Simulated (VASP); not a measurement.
Run report: Al$_{3}$GaN$_{4}$, geometry relaxation (part 2 of 4)

Al$_{3}$GaN$_{4}$ (8 atoms in the cell); Kohn-Sham DFT of a periodic cell, LDA, VASP PAW LDA potentials, recommended, no spin polarisation (VASP 6.6.1); cutoff 300 eV, 4×3×4 k-mesh, Gaussian smearing of 0.02 eV. 

Geometry of the input (Å; fractional positions):
```
-3.1477  0.0000  0.0000
0.0000  5.4520  0.0000
1.5739  -2.7260  -5.0477
Ga 0.7504  0.4170  0.5007
Al 0.2504  0.9170  0.5007
Al 0.0004  0.3337  0.0007
Al 0.5004  0.8337  0.0007
N  0.5596  0.2263  0.1193
N  0.0596  0.7263  0.1193
N  0.8096  0.1430  0.6193
N  0.3096  0.6430  0.6193
```

OSZICAR, continued:
```
  13 F= -.63837777E+02 E0= -.63837777E+02  d E =-.538411E-03
       N       E                     dE             d eps       ncg     rms          rms(c)
DAV:   1    -0.638377779964E+02   -0.11357E-05   -0.41499E-04  1098   0.149E-01    0.378E-03
RMM:   2    -0.638377783125E+02   -0.31606E-06   -0.60988E-06  1047   0.185E-02    0.196E-03
RMM:   3    -0.638377782966E+02    0.15864E-07   -0.11980E-06   972   0.859E-03    0.622E-04
RMM:   4    -0.638377782989E+02   -0.22578E-08   -0.24158E-07   571   0.539E-03
  14 F= -.63837778E+02 E0= -.63837778E+02  d E =-.539784E-03
       N       E                     dE             d eps       ncg     rms          rms(c)
DAV:   1    -0.638378057757E+02   -0.27479E-04   -0.12982E-03   938   0.248E-01    0.175E-02
RMM:   2    -0.638378026147E+02    0.31611E-05   -0.32901E-05  1121   0.430E-02    0.102E-02
RMM:   3    -0.638377998796E+02    0.27350E-05   -0.89876E-06  1152   0.207E-02    0.164E-03
RMM:   4    -0.638377999559E+02   -0.76251E-07   -0.14931E-06  1207   0.884E-03    0.111E-03
RMM:   5    -0.638377999564E+02   -0.45657E-09   -0.32356E-07   681   0.418E-03
  15 F= -.63837800E+02 E0= -.63837800E+02  d E =-.216575E-04
       N       E                     dE             d eps       ncg     rms          rms(c)
DAV:   1    -0.638378011715E+02   -0.12156E-05   -0.78307E-05  1056   0.607E-02    0.422E-03
RMM:   2    -0.638378009726E+02    0.19886E-06   -0.18119E-06  1065   0.995E-03    0.250E-03
RMM:   3    -0.638378008173E+02    0.15527E-06   -0.57171E-07   831   0.523E-03    0.391E-04
RMM:   4    -0.638378008178E+02   -0.46384E-09   -0.11332E-07   533   0.367E-03
  16 F= -.63837801E+02 E0= -.63837801E+02  d E =-.225189E-04
       N       E                     dE             d eps       ncg     rms          rms(c)
DAV:   1    -0.638378107081E+02   -0.98908E-05   -0.62686E-04   920   0.179E-01    0.131E-02
RMM:   2    -0.638378085691E+02    0.21390E-05   -0.13313E-05  1116   0.296E-02    0.764E-03
RMM:   3    -0.638378071930E+02    0.13760E-05   -0.47903E-06  1121   0.149E-02    0.946E-04
RMM:   4    -0.638378072348E+02   -0.41742E-07   -0.84923E-07   977   0.748E-03
  17 F= -.63837807E+02 E0= -.63837807E+02  d E =-.641697E-05
```

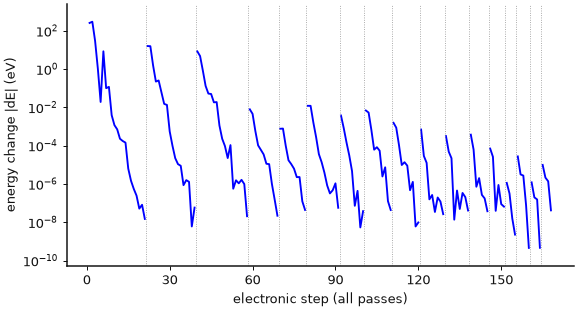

Fig. 1: Convergence of the self-consistent field: energy change |dE| against the electronic step. Each stretch between dotted lines is the SCF of one geometry step of a relaxation. The 17 ionic steps take 4 to 21 electronic steps each. The density is held fixed in the first few steps, and dE rises again when its update begins.

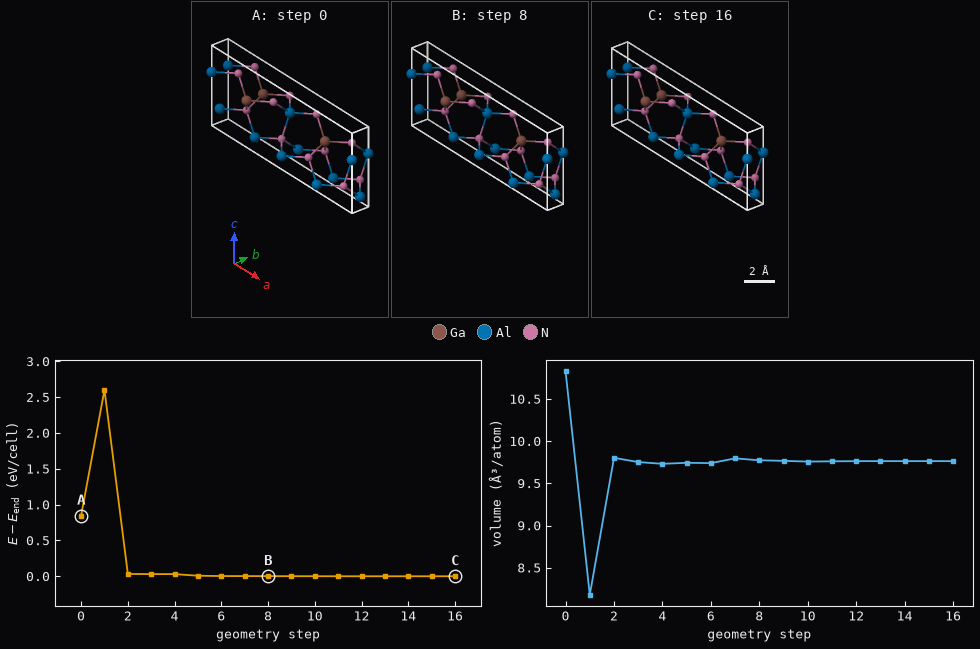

Fig. 2: Frames of the relaxation (ball-and-stick view of the cell 2 times as large as that of the calculation, set on its symmetry axes, seen slightly off an axis) above the curves, on which the letters mark them (steps are counted from 0).

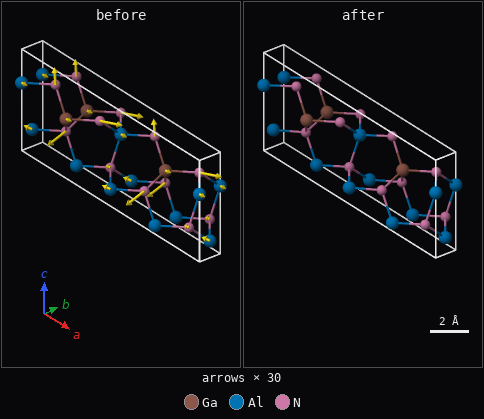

Fig. 3: Before (left) and after (right) the relaxation, at one scale (ball-and-stick view of the cell 2 times as large as that of the calculation, set on its symmetry axes, seen slightly off an axis). The yellow arrows give the displacements (without the part carried along by the change of the cell), magnified 30 times. The atom that moves furthest relative to the cell is N8 (0.045 Å). Largest moves by element: N 0.045 Å, Al 0.018 Å, Ga 0.012 Å. The volume changes by −9.8 %, with a 11.473 → 11.087 Å (−3.4 %), b 3.148 → 3.044 Å (−3.3 %), c 5.452 → 5.259 Å (−3.5 %). Distances before and after: Al4–N8 1.925 → 1.843 Å, Al2–N7 1.913 → 1.835 Å, Al3–N5 1.913 → 1.839 Å, Al2–N6 1.925 → 1.854 Å. Among the angles that change: N5–Al4–N8 108.2° → 105.3°, Al2–N8–Al4 108.2° → 110.6°, Ga1–N8–Ga1 110.7° → 108.4°. The space group stays Cm (No. 8). After 16 geometry steps the energy has fallen by 0.845 eV per cell of the calculation. The largest force component goes from 0.89 to 0.0029 eV/Å. (Atoms are counted from 1 in the order of the input.)

Parts of OUTCAR:
```
SYSTEM = Al3GaN4
   PREC = Accurate
   ENCUT = 300
   EDIFF = 1E-7
   ISMEAR = 0
   LREAL = .False.
   LASPH = .True.
   NELM = 100
   ISIF = 3
   GGA = CA
   IBRION = 2
   NSW = 40
   EDIFFG = -0.005

 ion  position               nearest neighbor table
   1  0.750  0.417  0.501-   7 1.91   8 1.91   8 1.91   5 1.93   3 3.11   4 3.11   4 3.11   3 3.11
                             3 3.11   4 3.11
   2  0.250  0.917  0.501-   8 1.91   7 1.91   7 1.91   6 1.93   4 3.11   3 3.11   3 3.11   4 3.11
                             4 3.11   3 3.11
   3  0.000  0.334  0.001-   6 1.91   5 1.91   5 1.91   7 1.93   2 3.11   1 3.11   2 3.11   1 3.11
                             1 3.11   2 3.11   4 3.15   4 3.15   4 3.15   4 3.15
   4  0.500  0.834  0.001-   5 1.91   6 1.91   6 1.91   8 1.93   1 3.11   2 3.11   1 3.11   2 3.11
                             2 3.11   1 3.11   3 3.15   3 3.15   3 3.15   3 3.15
   5  0.560  0.226  0.119-   4 1.91   3 1.91   3 1.91   1 1.93
   6  0.060  0.726  0.119-   3 1.91   4 1.91   4 1.91   2 1.93
   7  0.810  0.143  0.619-   1 1.91   2 1.91   2 1.91   3 1.93
   8  0.310  0.643  0.619-   2 1.91   1 1.91   1 1.91   4 1.93

  LATTYP: Found a body centered orthorhombic cell.
 ALAT       =     3.1477395300
 B/A-ratio  =     1.7320508028
 C/A-ratio  =     3.2071687139

  Lattice vectors:

 A1 = (  -1.5738697600,   2.7260223900,   5.0476658700)
 A2 = (   1.5738697700,  -2.7260223900,   5.0476658700)
 A3 = (   1.5738697600,   2.7260223900,  -5.0476658700)

Analysis of symmetry for initial positions (statically):
=====================================================================
 Subroutine PRICEL returns:
 Original cell was already a primitive cell.

 Routine SETGRP: Setting up the symmetry group for a
 body centered orthorhombic supercell.

 Subroutine GETGRP returns: Found  2 space group operations
 (whereof  2 operations were pure point group operations)
 out of a pool of  8 trial point group operations.

The static configuration has the point symmetry C_1h.

Analysis of symmetry for dynamics (positions and initial velocities):
=====================================================================
 Subroutine PRICEL returns:
 Original cell was already a primitive cell.

 Routine SETGRP: Setting up the symmetry group for a
 body centered orthorhombic supercell.

 Subroutine GETGRP returns: Found  2 space group operations
 (whereof  2 operations were pure point group operations)
 out of a pool of  8 trial point group operations.

The dynamic configuration has the point symmetry C_1h.

 Subroutine INISYM returns: Found  2 space group operations
 (whereof  2 operations are pure point group operations),
 and found     1 'primitive' translations

----------------------------------------------------------------------------------------

                                     Primitive cell

  volume of cell :      86.6261

  direct lattice vectors                    reciprocal lattice vectors
    -3.147739530  0.000000000  0.000000000    -0.317688294  0.000000000 -0.099055685
     0.000000000  5.452044780  0.000000000     0.000000000  0.183417422 -0.099055685
     1.573869760 -2.726022390 -5.047665870     0.000000000  0.000000000 -0.198111370

  length of vectors
     3.147739530  5.452044780  5.948713712     0.332773017  0.208456181  0.198111370

  position of ions in fractional coordinates (direct lattice)
     0.750356490  0.417023160  0.500713000
     0.250356490  0.917023160  0.500713000
     0.000356510  0.333689840  0.000713000
     0.500356510  0.833689840  0.000713000
     0.559643500  0.226310160  0.119287000
     0.059643490  0.726310160  0.119287000
     0.809643500  0.142976830  0.619287000
     0.309643500  0.642976840  0.619287000

  ion indices of the primitive-cell ions
   primitive index   ion index
                 1           1
                 2           2
                 3           3
                 4           4
                 5           5
                 6           6
                 7           7
                 8           8

----------------------------------------------------------------------------------------

 KPOINTS: Automatic mesh

Automatic generation of k-mesh.
 Grid dimensions read from file:
 generate k-points for:    4    3    4

 Generating k-lattice:

  Cartesian coordinates                     Fractional coordinates (reciprocal lattice)
    -0.079422073  0.000000000 -0.024763921     0.250000000  0.000000000  0.000000000
     0.000000000  0.061139141 -0.033018562     0.000000000  0.333333333 -0.000000000
     0.000000000  0.000000000 -0.049527842     0.000000000  0.000000000  0.250000000

  Length of vectors
     0.083193254  0.069485394  0.049527842

  Shift w.r.t. Gamma in fractional coordinates (k-lattice)
     0.000000000  0.000000000  0.000000000

 -----------------------------------------------------------------------------
|                                                                             |
|           W    W    AA    RRRRR   N    N  II  N    N   GGGG   !!!           |
|           W    W   A  A   R    R  NN   N  II  NN   N  G    G  !!!           |
|           W    W  A    A  R    R  N N  N  II  N N  N  G       !!!           |
|           W WW W  AAAAAA  RRRRR   N  N N  II  N  N N  G  GGG   !            |
|           WW  WW  A    A  R   R   N   NN  II  N   NN  G    G                |
|           W    W  A    A  R    R  N    N  II  N    N   GGGG   !!!           |
|                                                                             |
|     Your reciprocal lattice and k-lattice belong to different lattice       |
|     classes:                                                                |
|                                                                             |
|        The reciprocal lattice is face-centered orthorhombic,                |
|        whereas your k-lattice is base-centered monoclinic.                  |
|                                                                             |
|     Results are often still useful ...                                      |
|                                                                             |
 -----------------------------------------------------------------------------

 WARNING: IBZKPT: internal override: KBLOWUP is changed to .FALSE.
      ... skipping the blow-up phase ...

 Subroutine IBZKPT returns following result:
 ===========================================

 Found     17 irreducible k-points:

 Following reciprocal coordinates:
            Coordinates               Weight
  0.000000  0.000000  0.000000      1.000000
  0.250000  0.000000  0.000000      4.000000
  0.500000  0.000000  0.000000      2.000000
  0.000000  0.333333  0.000000      2.000000
  0.250000  0.333333  0.000000      4.000000
  0.500000  0.333333  0.000000      4.000000
 -0.250000  0.333333 -0.000000      4.000000
  0.000000  0.000000  0.250000      2.000000
  0.250000  0.000000  0.250000      4.000000
  0.500000  0.000000  0.250000      2.000000
  0.000000  0.333333  0.250000      2.000000
  0.250000  0.333333  0.250000      4.000000
  0.500000  0.333333  0.250000      4.000000
  0.000000 -0.333333  0.250000      2.000000
  0.250000 -0.333333  0.250000      4.000000
  0.000000  0.000000  0.500000      1.000000
  0.000000  0.333333  0.500000      2.000000
   k-points           NKPTS =     17   k-points in BZ     NKDIM =     17   number of bands    NBANDS=     26
   number of dos      NEDOS =    301   number of ions     NIONS =      8
   total plane-waves  NPLWV =  20736
   dimension x,y,z NGX =    18 NGY =   32 NGZ =   36
   dimension x,y,z NGXF=    36 NGYF=   64 NGZF=   72
   ions per type =               1   3   4
   NGX,Y,Z   is equivalent  to a cutoff of   9.51,  9.76, 10.06 a.u.
   NGXF,Y,Z  is equivalent  to a cutoff of  19.01, 19.52, 20.12 a.u.
 SYSTEM =  Al3GaN4
   PREC   = accura    normal or accurate (medium, high low for compatibility)
   ISTART =      0    job   : 0-new  1-cont  2-samecut
   ICHARG =      2    charge: 1-file 2-atom 10-const
   ISPIN  =      1    spin polarized calculation?
   LNONCOLLINEAR =      F non collinear calculations
   LSORBIT =      F    spin-orbit coupling
   LASPH  =      T    aspherical Exc in radial PAW
   ENCUT  =  300.0 eV  22.05 Ry    4.70 a.u.   4.45  7.70  8.40*2*pi/ulx,y,z
   NELM   =    100;   NELMIN=  2; NELMDL= -5     # of ELM steps
   EDIFF  = 0.1E-06   stopping-criterion for ELM
   LREAL  =      F    real-space projection
   EDIFFG = -.5E-02   stopping-criterion for IOM
   NSW    =     40    number of steps for IOM
   IBRION =      2    ionic relax: 0-MD 1-quasi-New 2-CG
   NFREE  =      1    steps in history (QN), initial steepest desc. (CG)
   ISIF   =      3    stress and relaxation
   ISYM   =      2    0-nonsym 1-usesym 2-fastsym
   POTIM  = 0.5000    time-step for ionic-motion
   TEBEG  =    0.0;   TEEND  =   0.0 temperature during run
   PSTRESS=    0.0 pullay stress
   NELECT =      42.0000    total number of electrons
   NUPDOWN=      -1.0000    fix difference up-down
   EMIN   =  10.00;   EMAX   =-10.00  energy-range for DOS
   EFERMI =   0.00;   METHOD = LEGACY
   ISMEAR =     0;   SIGMA  =   0.02  broadening in eV -4-tet -1-fermi 0-gaus
   EFERMI_NEDOS =   21; number of points for ismear=-14 and -15
   IALGO  =     68    algorithm
   IMIX   =      4    mixing-type and parameters
     AMIX     =   0.40;   BMIX     =  1.00
     AMIX_MAG =   1.60;   BMIX_MAG =  1.00
  volume/ion in A,a.u.               =      10.83        73.07
  Fermi-wavevector in a.u.,A,eV,Ry     =   1.286101  2.430378 22.504787  1.654055
  Thomas-Fermi vector in A             =   2.418195
   LORBIT       =      0    0 simple, 1 ext, 2 COOP (PROOUT), +10 PAW based schemes
   GGA     = CA    functional components
   LHFCALC =     F    Hartree Fock is set to
   AEXX    =    0.0000 exact exchange contribution
   IVDW    =     0    specifies the selected vdW correction
   LEPSILON=     F    determine dielectric tensor
   LRPA    =     F    only Hartree local field effects (RPA)
 conjugate gradient relaxation of ions
 non-spin polarized calculation
 RMM-DIIS sequential band-by-band and
 Gauss-broadening in eV      SIGMA  =   0.02
  energy-cutoff  :      300.00
  volume of cell :       86.63
 maximum number of plane-waves:      1041
 NGX is ok and might be reduce to    18
   NGX =  9   NGY = 15   NGZ = 17

--------------------------------------- Ionic step        1  -------------------------------------------

 number of electron      42.0000030 magnetization

 Free energy of the ion-electron system (eV)
  ---------------------------------------------------
  ext. energy  EPLUGINS =         0.00000000
  ---------------------------------------------------
  free energy    TOTEN  =       -62.99250889 eV

  energy without entropy =      -62.99250889  energy(sigma->0) =      -62.99250889

------------------------ aborting loop because EDIFF is reached ----------------------------------------

  FORCE on cell =-STRESS in cart. coord.  units (eV):
  Direction    XX          YY          ZZ          XY          YZ          ZX
  --------------------------------------------------------------------------------------
  -------------------------------------------------------------------------------------
  Total      -14.9190539    -15.1403105    -14.3789116      0.0000000      0.0341499     -0.0000000
  in kB     -275.9326325   -280.0248439   -265.9425300      0.0000000      0.6316130     -0.0000003
  external PRESSURE =    -273.9666688 kB  Pullay stress =       0.0000000 kB

 VOLUME and BASIS-vectors are now :
```

(Continued in part 3 of 4.)

The LDA cell relaxation behind this (8 atoms in its input) needed 61 s on 2 MPI ranks of Intel Xeon 6975P-C (Granite Rapids). Command: `mpirun -np 2 vasp_std > vasp.out`. The host was shared with other jobs.

Refining the calculation:

There is a fault in the input of the VASP run above. ENCUT = 300 eV lies below the default cutoff (ENMAX) of the N potential. An incomplete basis shows most in the stress, where it acts as a false pressure (Pulay stress), and so also in a relaxed cell. The usual choice for stresses is about 1.3 times the largest ENMAX.

So the calculation was run again with this line in the INCAR, and nothing else changed:

```
ENCUT = 520
```

|  | first run | second run |
| --- | --- | --- |
| relaxed volume per atom (Å³) | 9.76 | 10.47 |
| relaxed length of the first cell vector (Å) | 3.044 | 3.111 |
| relaxed length of the second cell vector (Å) | 5.259 | 5.375 |
| relaxed length of the third cell vector (Å) | 5.749 | 5.890 |
| gap on the k mesh (eV) | 4.19 | 3.70 |

With the change the relaxed volume per atom grows by 0.71 Å³ (7.3 %) and the gap falls by 0.49 eV. As far as this setting goes, the second run's values are the better ones. The other settings and the input cell are as before, and weren't tested.

Both runs used VASP 6.6.1, the later one in a build with local bug fixes that don't change this comparison. The second took 190 s on one core of an Intel Xeon 6975P-C, on a shared host.
